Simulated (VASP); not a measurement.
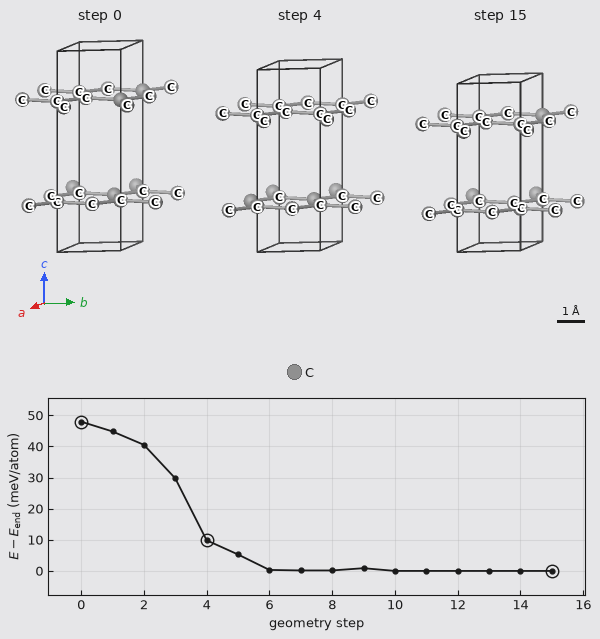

Frames of a relaxation of solid C (set up in P6_3/mmc), marked on the history of the run. A ball-and-stick model of the cell of the calculation, seen slightly off an axis.

The run lets cell and atoms move.

Theory: Kohn-Sham DFT of a periodic cell, PBE with D3(BJ), VASP PAW PBE potentials, recommended (VASP 6.6.1).

Input
```
SYSTEM = C
PREC = Accurate
ENCUT = 350
EDIFF = 1E-7
ISMEAR = 0
SIGMA = 0.02
LREAL = .False.
LASPH = .True.
NELM = 100
ALGO = Normal
ISIF = 3
LWAVE = .False.
LCHARG = .False.
GGA = PE
IVDW = 12
IBRION = 2
NSW = 80
EDIFFG = -0.002
```

Launched with:
```bash
cat potpaw_PBE.64/C/POTCAR > POTCAR
mpirun -np 1 vasp_std > vasp.out
```

### Describe the path.

Over 15 geometry steps the energy falls by 48.0 meV per atom. All forces vanish by symmetry, so only the cell relaxes. The pressure goes from −6.37 to −0.01 GPa. No atom moves by more than 0.005 Å relative to the cell. The volume changes by −16.8 %, with a = b 2.467 → 2.460 Å (−0.3 %), c 7.803 → 6.534 Å (−16.3 %). Some distances before and after: C–C 1.424 → 1.420 Å. The space group stays P6_3/mmc (No. 194). The volume changes by over a tenth within one run on a fixed set of plane waves, so the end point should be relaxed again from the new cell. From step 0 to 4: volume −10.2 %, energy −38.1 meV per atom. From step 4 to 15: volume −7.3 %, energy −9.8 meV per atom.

| step | E − E(0), meV/atom | pressure, GPa | volume, Å³/atom |
| --- | --- | --- | --- |
| 0 | 0.00 | -6.37 | 10.284 |
| 1 | -3.16 | 8.36 | 9.688 |
| 2 | -7.45 | 1.70 | 9.940 |
| 3 | -18.23 | 1.36 | 9.740 |
| 4 | -38.14 | 0.27 | 9.233 |
| 5 | -42.70 | -2.26 | 8.201 |
| 6 | -47.66 | -1.15 | 8.682 |
| 7 | -47.83 | -1.31 | 8.617 |
| 8 | -47.83 | -1.39 | 8.590 |
| 9 | -47.10 | 3.26 | 8.429 |
| 10 | -47.98 | -0.05 | 8.542 |
| 11 | -47.98 | -0.03 | 8.541 |
| 12 | -47.98 | 0.00 | 8.546 |
| 13 | -47.99 | 0.05 | 8.556 |
| 14 | -47.99 | -0.15 | 8.565 |
| 15 | -47.99 | -0.01 | 8.559 |

Timing: the PBE+D3(BJ) cell relaxation behind this (4 atoms in its input) needed 88 s (wall time) on one MPI rank of Intel Xeon 6975P-C (Granite Rapids). The host was shared with other jobs, which can slow a run.

A closer look at the VASP input:

There is a fault in the input of the VASP run above. ENCUT = 350 eV lies below the default cutoff (ENMAX) of the C potential. An incomplete basis shows most in the stress, where it acts as a false pressure (Pulay stress), and so also in a relaxed cell. The usual choice for stresses is about 1.3 times the largest ENMAX.

So the calculation was run again with this line in the INCAR, all else as before:

```
ENCUT = 520
```

|  | first run | second run |
| --- | --- | --- |
| relaxed volume per atom (Å³) | 8.56 | 8.80 |
| relaxed length of the first cell vector (Å) | 2.460 | 2.466 |
| relaxed length of the third cell vector (Å) | 6.534 | 6.680 |

With the change the relaxed volume per atom grows by 0.24 Å³ (2.8 %). As far as this setting goes, the second run's values are the better ones. But the second run ends far from its input cell, whose plane waves it kept, so it should be relaxed again from there. The other settings and the input cell are as before, and weren't tested.

Both runs used VASP 6.6.1, the later one in a build with local bug fixes that don't change this comparison. The second took 183 s on one core of an Intel Xeon 6975P-C, on a shared host.
